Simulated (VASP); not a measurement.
# A VASP study of MoSe2 (AM05): structure first, properties next, part 9 of 10

How well does AM05 reproduce what experiment finds for MoSe2? The cell is relaxed first, and properties follow on it. The start is a cell from a database of measured crystal structures.

VASP 6.6.1, plane waves and PAW; the level of theory is named at each step.

Still holding for the runs below: Spin-orbit coupling is off here; it would split degenerate levels.

So far, gap on the k-mesh (eV): step 2 (full relaxation (AM05)) 1.22; step 8 (response to an electric field (AM05)) 1.26; step 9 (independent-particle dielectric function (AM05)) 1.19; step 10 (core-level energies (AM05)) 1.26; step 12 (starting orbitals for the hybrid) 1.20.

The database entry behind the starting cell has ideal inner coordinates that were not refined, so it need not match the best structure at ambient conditions.

**13. Bands along the symmetry lines (HSE06)**

This step: HSE06; plane waves and PAW (Mo_sv, Se) (VASP 6.6.1).

HSE06 mixes in a quarter of exact exchange at short range, at far higher cost; in semiconductors this cures much of the gap error, while metals seldom gain.

INCAR reads:

```
SYSTEM = MoSe2
PREC = Accurate
ENCUT = 400
EDIFF = 1E-06
NELM = 100
ISMEAR = 0
SIGMA = 0.05
LREAL = .FALSE.
ALGO = Normal
LHFCALC = .TRUE.
AEXX = 0.25
GGA = PE
HFSCREEN = 0.2
LASPH = .TRUE.
NBANDS = 32
PRECFOCK = Fast
LORBIT = 11
LWAVE = .FALSE.
LCHARG = .FALSE.
KPAR = 2
```

POSCAR reads:

```
MoSe2
1.0
    3.2649915246      0.0000000000      0.0000000000
   -1.6324957624      2.8275656034      0.0000000000
    0.0000000000      0.0000000000     13.7693062551
Mo Se
2 4
Direct
    0.3333333333      0.6666666667      0.2500000000
    0.6666666667      0.3333333333      0.7500000000
    0.3333333333      0.6666666667      0.6292567208
    0.6666666667      0.3333333333      0.1292567208
    0.3333333333      0.6666666667      0.8707432792
    0.6666666667      0.3333333333      0.3707432792
```

KPOINTS reads:

```
Automatic mesh
0
Gamma
5 5 1
0 0 0
```

KPOINTS_OPT reads:

```
Line mode
6
Line-mode
Reciprocal
  0.00000000   0.00000000   0.00000000 GAMMA
  0.50000000   0.00000000   0.00000000 M

  0.50000000   0.00000000   0.00000000 M
  0.33333333   0.33333333   0.00000000 K

  0.33333333   0.33333333   0.00000000 K
  0.00000000   0.00000000   0.00000000 GAMMA

  0.00000000   0.00000000   0.00000000 GAMMA
  0.00000000   0.00000000   0.50000000 A

  0.00000000   0.00000000   0.50000000 A
  0.50000000   0.00000000   0.50000000 L

  0.50000000   0.00000000   0.50000000 L
  0.33333333   0.33333333   0.50000000 H

  0.33333333   0.33333333   0.50000000 H
  0.00000000   0.00000000   0.50000000 A

  0.50000000   0.00000000   0.50000000 L
  0.50000000   0.00000000   0.00000000 M

  0.33333333   0.33333333   0.00000000 K
  0.33333333   0.33333333   0.50000000 H
```

The projector-augmented-wave data sets are Mo_sv and Se (PBE family, release 64).

The run starts from files that an earlier step left in the folder.

Started as:

```bash
$ mpirun -np 4 vasp_std
```

The program printed:

```text
[banner, memory and clock lines left out]
running    4 mpi-ranks, on    1 nodes
 distrk:  each k-point on    2 cores,    2 groups
 distr:  one band on    1 cores,    2 groups

 POSCAR found type information on POSCAR MoSe
 POSCAR found :  2 types and       6 ions
 LDA part: xc-table for (Slater+PW92), standard interpolation
 found WAVECAR, reading the header
 POSCAR, INCAR and KPOINTS ok, starting setup
 FFT: planning ... GRIDC
 FFT: planning ... GRID_SOFT
 FFT: planning ... GRID
 reading WAVECAR
 the WAVECAR file was read successfully
 initial charge from wavefunction
 entering main loop
       N       E                     dE             d eps       ncg     rms          rms(c)
DAV:   1    -0.482283313457E+02   -0.48228E+02   -0.16499E+00   320   0.752E+00    0.379E+00
DAV:   2    -0.481777938032E+02    0.50538E-01   -0.22467E-01   328   0.334E+00    0.225E+00
DAV:   3    -0.481891276444E+02   -0.11334E-01   -0.33362E-02   344   0.777E-01    0.130E+00
DAV:   4    -0.481844205600E+02    0.47071E-02   -0.14070E-02   328   0.721E-01    0.688E-01
DAV:   5    -0.481850074484E+02   -0.58689E-03   -0.27533E-03   392   0.234E-01    0.373E-01
DAV:   6    -0.481847496932E+02    0.25776E-03   -0.10356E-03   360   0.198E-01    0.220E-01
DAV:   7    -0.481847800500E+02   -0.30357E-04   -0.94385E-05   392   0.558E-02    0.116E-01
DAV:   8    -0.481847668681E+02    0.13182E-04   -0.65212E-05   352   0.491E-02    0.598E-02
DAV:   9    -0.481847690758E+02   -0.22078E-05   -0.70768E-06   328   0.148E-02    0.331E-02
DAV:  10    -0.481847695272E+02   -0.45138E-06   -0.34262E-06   272   0.104E-02
   1 F= -.48184770E+02 E0= -.48184770E+02  d E =-.174651E-16
 Start KPOINTS_OPT (optional k-point list driver)
k-point batch [1-5\54]
       N       E                     dE             ncg
DAV:   1    -0.590478276736E+03   -0.37074E+04      376
DAV:   2    -0.298906942954E+04   -0.23986E+04      392
DAV:   3    -0.318283166490E+04   -0.19376E+03      384
DAV:   4    -0.319269240857E+04   -0.98607E+01      400
DAV:   5    -0.319335068954E+04   -0.65828E+00      376
DAV:   6    -0.319340983674E+04   -0.59147E-01      392
DAV:   7    -0.319341523753E+04   -0.54008E-02      352
DAV:   8    -0.319341575344E+04   -0.51592E-03      336
DAV:   9    -0.319341580764E+04   -0.54192E-04      288
DAV:  10    -0.319341581366E+04   -0.60279E-05      264
DAV:  11    -0.319341581437E+04   -0.71050E-06      232
[...]
k-point batch [51-54\54]
       N       E                     dE             ncg
DAV:   1     0.122814501162E+04   -0.80819E+04      296
DAV:   2    -0.584799839989E+03   -0.18129E+04      296
DAV:   3    -0.737189193059E+03   -0.15239E+03      312
DAV:   4    -0.745144084605E+03   -0.79549E+01      288
DAV:   5    -0.745448283547E+03   -0.30420E+00      288
DAV:   6    -0.745468588586E+03   -0.20305E-01      288
DAV:   7    -0.745470238438E+03   -0.16499E-02      264
DAV:   8    -0.745470386286E+03   -0.14785E-03      256
DAV:   9    -0.745470399548E+03   -0.13262E-04      184
DAV:  10    -0.745470400736E+03   -0.11886E-05      192
DAV:  11    -0.745470400854E+03   -0.11801E-06      160
```

Elapsed: 30 min, on 4 MPI ranks of Intel Xeon Platinum 8375C at 2.90GHz (Ice Lake), shared host; peak memory 1.1 GiB.

OUTCAR, selected parts (step 13):

```text
   k-points           NKPTS =      5   k-points in BZ     NKDIM =     25   number of bands    NBANDS=     32

   NELECT =      52.0000    total number of electrons

  exchange ACFDT corr.  =         0.00000000  see jH, gK, PRB 81, 115126

 E-fermi :   5.4977

 k-point     1 :       0.0000    0.0000    0.0000
  band No.  band energies     occupation
    ...
     22       3.8493      2.00000
     23       3.8493      2.00000
     24       3.8607      2.00000
     25       4.2985      2.00000
     26       5.2157      2.00000
     27       8.7734      0.00000
     28       8.7734      0.00000
     29       8.8047      0.00000
     30       8.8047      0.00000
     31       9.0145      0.00000
    ...

 POSITION                                       TOTAL-FORCE (eV/Angst)
 -----------------------------------------------------------------------------------
     -0.00000      1.88504      3.44233        -0.000000      0.000000     -0.000000
      1.63250      0.94252     10.32698         0.000000     -0.000000     -0.000000
     -0.00000      1.88504      8.66443        -0.000000     -0.000000      0.152093
      1.63250      0.94252      1.77978        -0.000000     -0.000000      0.152093
     -0.00000      1.88504     11.98953         0.000000      0.000000     -0.152093
      1.63250      0.94252      5.10488        -0.000000      0.000000     -0.152093
 -----------------------------------------------------------------------------------
    total drift:                                0.000004      0.000003      0.000011

  FREE ENERGIE OF THE ION-ELECTRON SYSTEM (eV)
  ---------------------------------------------------
  free  energy   TOTEN  =       -48.1847695272 eV

  energy  without entropy=      -48.1847695272  energy(sigma->0) =      -48.18476953

[... 8 parts as in an earlier step ...]

[... 7 further parts left out ...]
```

The k-mesh is coarse for exact exchange; levels may shift by about 0.1 eV on a finer one.

Numbers from this step:

```yaml
scf_cycles: 10
free_energy_toten: -48.18 eV
fermi_energy: 5.498 eV
least_gap_on_mesh_and_path: 1.756 eV
least_direct_gap_on_mesh_and_path: 2.011 eV
least_direct_gap_at_k: 0.3333, 0.3333, 0
```

The electronic bands at the labelled points (eV, zero at the valence-band top; v1 is the highest filled band, c1 the lowest empty one):

```
    point     v4     v3     v2     v1    c1    c2    c3    c4
        Γ  -1.37  -1.36  -0.92   0.00  3.56  3.56  3.61  3.64
        M  -1.04  -1.01  -0.92  -0.81  2.50  2.53  2.86  3.11
        K  -2.61  -2.61  -0.16  -0.04  1.97  1.97  2.82  3.53
        Γ  -1.37  -1.36  -0.92   0.00  3.56  3.58  3.60  3.62
        A  -1.38  -1.38  -0.25  -0.25  3.57  3.57  3.58  3.59
        L  -1.02  -1.02  -0.87  -0.87  2.52  2.52  2.99  2.99
        H  -2.67  -2.67  -0.11  -0.11  1.97  1.97  3.14  3.14
        A  -1.38  -1.38  -0.25  -0.25  3.57  3.57  3.59  3.66
jump to L  -1.02  -1.02  -0.87  -0.87  2.52  2.52  2.99  2.99
        M  -1.04  -1.01  -0.92  -0.81  2.50  2.53  2.86  3.11
jump to K  -2.61  -2.61  -0.16  -0.04  1.97  1.97  2.82  3.53
        H  -2.67  -2.67  -0.11  -0.11  1.97  1.97  3.14  3.14
```

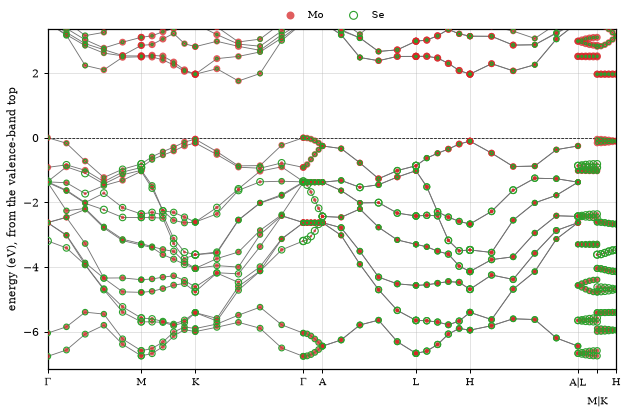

Electronic bands along the path; dots are coloured as in the legend, and their area grows with the weight.

Force by atom:

```
atom  x (eV/Å)  y (eV/Å)  z (eV/Å)   size
 Mo1     0.000     0.000     0.000  0.000
 Mo2     0.000     0.000     0.000  0.000
 Se3     0.000     0.000     0.152  0.152
 Se4     0.000     0.000     0.152  0.152
 Se5     0.000     0.000    -0.152  0.152
 Se6     0.000     0.000    -0.152  0.152
```

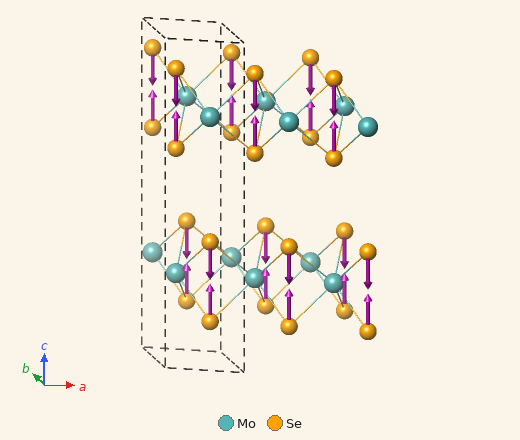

Force as arrows, the longest 0.152 eV/Å. 3×2×1 cells are drawn.

The gap moves by +0.59 eV against AM05, which ran on another mesh.

**14. Band structure (TB-mBJ)**

This step: TB-mBJ; plane waves and PAW (Mo_sv, Se) (VASP 6.6.1).

Levels along the symmetry lines show where the bands peak and cross; KPOINTS_OPT computes them in the converged potential. TB-mBJ is a local potential fitted to gaps: it costs far less than a hybrid but gives no energy.

INCAR reads:

```
SYSTEM = MoSe2
PREC = Accurate
ENCUT = 400
EDIFF = 1E-06
NELM = 150
ISMEAR = 0
SIGMA = 0.05
LREAL = .FALSE.
ALGO = Normal
METAGGA = MBJ
LASPH = .TRUE.
NBANDS = 42
LORBIT = 11
LWAVE = .FALSE.
LCHARG = .FALSE.
KPAR = 4
```

POSCAR is that of step 13.

KPOINTS reads:

```
Automatic mesh
0
Gamma
8 8 2
0 0 0
```

Changes to KPOINTS_OPT since step 13:

```diff
@@ -1,3 +1,3 @@
 Line mode
-6
+16
 Line-mode
```

Started as:

```bash
$ mpirun -np 4 vasp_std
```

The program printed:

```text
[banner, memory and clock lines left out]
running    4 mpi-ranks, on    1 nodes
 distrk:  each k-point on    1 cores,    4 groups
 distr:  one band on    1 cores,    1 groups

 POSCAR found type information on POSCAR MoSe
 POSCAR found :  2 types and       6 ions
 [... a notice as in an earlier step ...]

 LDA part: xc-table for (None), standard interpolation
 POSCAR, INCAR and KPOINTS ok, starting setup
 FFT: planning ... GRIDC
 FFT: planning ... GRID_SOFT
 FFT: planning ... GRID
 WAVECAR not read
 entering main loop
       N       E                     dE             d eps       ncg     rms          rms(c)
DAV:   1     0.125822304427E+04    0.12582E+04   -0.24881E+04  1904   0.938E+02
DAV:   2     0.877821565352E+03   -0.38040E+03   -0.36331E+03  2022   0.277E+02
DAV:   3     0.862175055083E+03   -0.15647E+02   -0.15403E+02  2044   0.511E+01
DAV:   4     0.861996801835E+03   -0.17825E+00   -0.17803E+00  1950   0.564E+00
DAV:   5     0.861995160004E+03   -0.16418E-02   -0.16416E-02  1966   0.559E-01    0.298E+01
DAV:   6     0.865366993350E+03    0.33718E+01   -0.31069E+01  1726   0.267E+01    0.157E+01
DAV:   7     0.865898875732E+03    0.53188E+00   -0.16129E+01  1680   0.236E+01    0.125E+01
DAV:   8     0.868502917783E+03    0.26040E+01   -0.18849E+01  1680   0.191E+01    0.678E+00
DAV:   9     0.868740962752E+03    0.23804E+00   -0.97841E+00  1680   0.156E+01    0.766E+00
DAV:  10     0.870611462474E+03    0.18705E+01   -0.98479E+00  1684   0.138E+01    0.293E+00
DAV:  11     0.870568212019E+03   -0.43250E-01   -0.43762E+00  1682   0.100E+01    0.343E+00
DAV:  12     0.871345108929E+03    0.77690E+00   -0.20885E+00  1688   0.630E+00    0.893E-01
DAV:  13     0.871116617049E+03   -0.22849E+00   -0.56899E-01  1688   0.341E+00    0.179E+00
DAV:  14     0.871295574442E+03    0.17896E+00   -0.12511E-01  1744   0.154E+00    0.159E+00
DAV:  15     0.871245755933E+03   -0.49819E-01   -0.46221E-02  1706   0.977E-01    0.212E+00
DAV:  16     0.871267798068E+03    0.22042E-01   -0.17590E-01  1770   0.202E+00    0.327E+00
DAV:  17     0.871489524421E+03    0.22173E+00   -0.69281E-02  1694   0.107E+00    0.270E+00
DAV:  18     0.871348949765E+03   -0.14057E+00   -0.23386E-02  1684   0.651E-01    0.305E+00
DAV:  19     0.871427123464E+03    0.78174E-01   -0.60909E-03  1708   0.345E-01    0.301E+00
DAV:  20     0.871246705560E+03   -0.18042E+00   -0.79230E-02  1700   0.127E+00    0.397E+00
DAV:  21     0.871399208181E+03    0.15250E+00   -0.34689E-02  1710   0.757E-01    0.393E+00
DAV:  22     0.871311333026E+03   -0.87875E-01   -0.94987E-03  1702   0.406E-01    0.422E+00
DAV:  23     0.871369332688E+03    0.58000E-01   -0.35149E-03  1748   0.270E-01    0.417E+00
DAV:  24     0.871406902385E+03    0.37570E-01   -0.88535E-03  1710   0.446E-01    0.389E+00
DAV:  25     0.871353284039E+03   -0.53618E-01   -0.27699E-03  1722   0.207E-01    0.393E+00
DAV:  26     0.871354219157E+03    0.93512E-03   -0.83321E-04  1724   0.127E-01    0.398E+00
DAV:  27     0.871344113516E+03   -0.10106E-01   -0.60877E-04  1818   0.108E-01    0.405E+00
DAV:  28     0.871379649546E+03    0.35536E-01   -0.15500E-03  1686   0.162E-01    0.393E+00
DAV:  29     0.871342267372E+03   -0.37382E-01   -0.79695E-04  1682   0.118E-01    0.401E+00
DAV:  30     0.871489794679E+03    0.14753E+00   -0.57620E-02  1684   0.105E+00    0.322E+00
[...]
DAV:  72     0.871514784523E+03   -0.59481E-04   -0.43885E-07   866   0.310E-03    0.320E-03
DAV:  73     0.871514800234E+03    0.15711E-04   -0.31910E-07   860   0.252E-03    0.427E-03
DAV:  74     0.871514675127E+03   -0.12511E-03   -0.83999E-07  1084   0.446E-03    0.110E-03
DAV:  75     0.871514655801E+03   -0.19326E-04   -0.51199E-07  1030   0.296E-03    0.163E-03
DAV:  76     0.871514603834E+03   -0.51967E-04   -0.14614E-07   840   0.177E-03    0.640E-04
DAV:  77     0.871514541410E+03   -0.62424E-04   -0.12981E-07   840   0.150E-03    0.381E-04
DAV:  78     0.871514522197E+03   -0.19213E-04   -0.24282E-08   840   0.612E-04    0.129E-04
DAV:  79     0.871514524471E+03    0.22737E-05   -0.80124E-09   840   0.381E-04    0.152E-04
DAV:  80     0.871514516331E+03   -0.81396E-05   -0.43484E-09   840   0.267E-04    0.220E-04
DAV:  81     0.871514514812E+03   -0.15194E-05   -0.93738E-10   840   0.129E-04    0.214E-04
DAV:  82     0.871514502343E+03   -0.12469E-04   -0.31762E-09   840   0.261E-04    0.342E-04
DAV:  83     0.871514502947E+03    0.60424E-06   -0.30067E-09   840   0.248E-04
   1 F= 0.87151450E+03 E0= 0.87151450E+03  d E =-.106975E-11
 Start KPOINTS_OPT (optional k-point list driver)
k-point batch [1-20\144]
       N       E                     dE             ncg
DAV:   1    -0.296062528536E+04   -0.22092E+05     1896
DAV:   2    -0.106803035166E+05   -0.77197E+04     2028
DAV:   3    -0.109941878105E+05   -0.31388E+03     2016
DAV:   4    -0.109978293038E+05   -0.36415E+01     1958
DAV:   5    -0.109978645142E+05   -0.35210E-01     1944
DAV:   6    -0.109978651374E+05   -0.62317E-03     2010
DAV:   7    -0.109978651532E+05   -0.15812E-04     1960
DAV:   8    -0.109978651537E+05   -0.45623E-06     1404
[...]
k-point batch [141-144\144]
       N       E                     dE             ncg
DAV:   1     0.281977691282E+05   -0.82682E+04      384
DAV:   2     0.267299398962E+05   -0.14678E+04      394
DAV:   3     0.266692156823E+05   -0.60724E+02      416
DAV:   4     0.266685282865E+05   -0.68740E+00      376
DAV:   5     0.266685224112E+05   -0.58753E-02      392
DAV:   6     0.266685223172E+05   -0.94006E-04      384
DAV:   7     0.266685223151E+05   -0.20417E-05      368
DAV:   8     0.266685223151E+05   -0.57036E-07      280
```

Elapsed: 4.5 min, on 4 MPI ranks; peak memory 1.2 GiB.

**Going back: empty bands that hadn't converged along the path**

The band run in step 13 has 32 bands, only 6 of them empty. An iterative solver converges its highest bands last, so on the path of KPOINTS_OPT the upper empty ones can be left too high. It shows where a point of the path comes twice with unlike levels, or where levels that symmetry makes equal are split.

Below, "first run" is the band run in step 13. The reruns have more bands, so that the tabulated ones lie well below the top. Each hybrid run starts from fresh semilocal orbitals, whose time isn't counted. Changes from the first run's INCAR to the rerun's:

```diff
-NBANDS = 32
+NBANDS = 56
-KPAR = 2
+KPAR = 4
```

KPAR sets how the ranks divide the work, and VASP may round the number of bands up to suit it. The runs side by side (c1 is the lowest empty band, counted from the valence top; where the path meets a point more than once, the visit that was furthest off is given):

| run | bands | level c4 at A (eV) | level c4 at Γ (eV) | level c3 at A (eV) | wall time |
| --- | --- | --- | --- | --- | --- |
| first run | 32 | 3.66 | 3.64 | 3.60 | 30 min on 4 ranks |
| the same again | 32 | 3.66 | 3.64 | 3.60 | 8.9 min on 8 ranks |
| test | 40 | 3.57 | 3.59 | 3.57 | 9.1 min on 8 ranks |
| rerun | 56 | 3.57 | 3.59 | 3.57 | 10 min on 16 ranks |

The last two rows agree within 0.01 eV, so the tabulated values have converged to about that. The first run was on 4 MPI ranks of Intel Xeon Platinum 8375C at 2.90GHz (Ice Lake), shared host. The later ones used another build of VASP 6.6.1, on AMD EPYC (Zen 3 and Zen 4) in virtual machines on shared hosts, so their times compare only roughly.

The level c4 at A goes from 3.66 to 3.57 eV, the level c4 at Γ goes from 3.64 to 3.59 eV and the level c3 at A goes from 3.60 to 3.57 eV. Over the whole path, the first run's four lowest empty bands were off by up to 13, 19, 31 and 88 meV, from c1 to c4. The tabulated levels of this run are uncertain by as much. Its gap holds to within 0.001 eV.

[end of part 9 of 10]

[Lines on the potential files, build, host, timing and source positions are cut from VASP's logs without a mark.]

[Logs are printed without paths, hosts, clocks, repeated set-up lines and the standing remarks that a program may print on its own settings, such as how far it seeks lower states.]

[Hosts, paths, dates, database ids (printed as entryN), source tags and the programs' standing remarks are cut or masked in the printed files.]

[In band tables of VASP the shares of atoms and orbitals are scaled to a sum of 1 inside the atoms' spheres.]
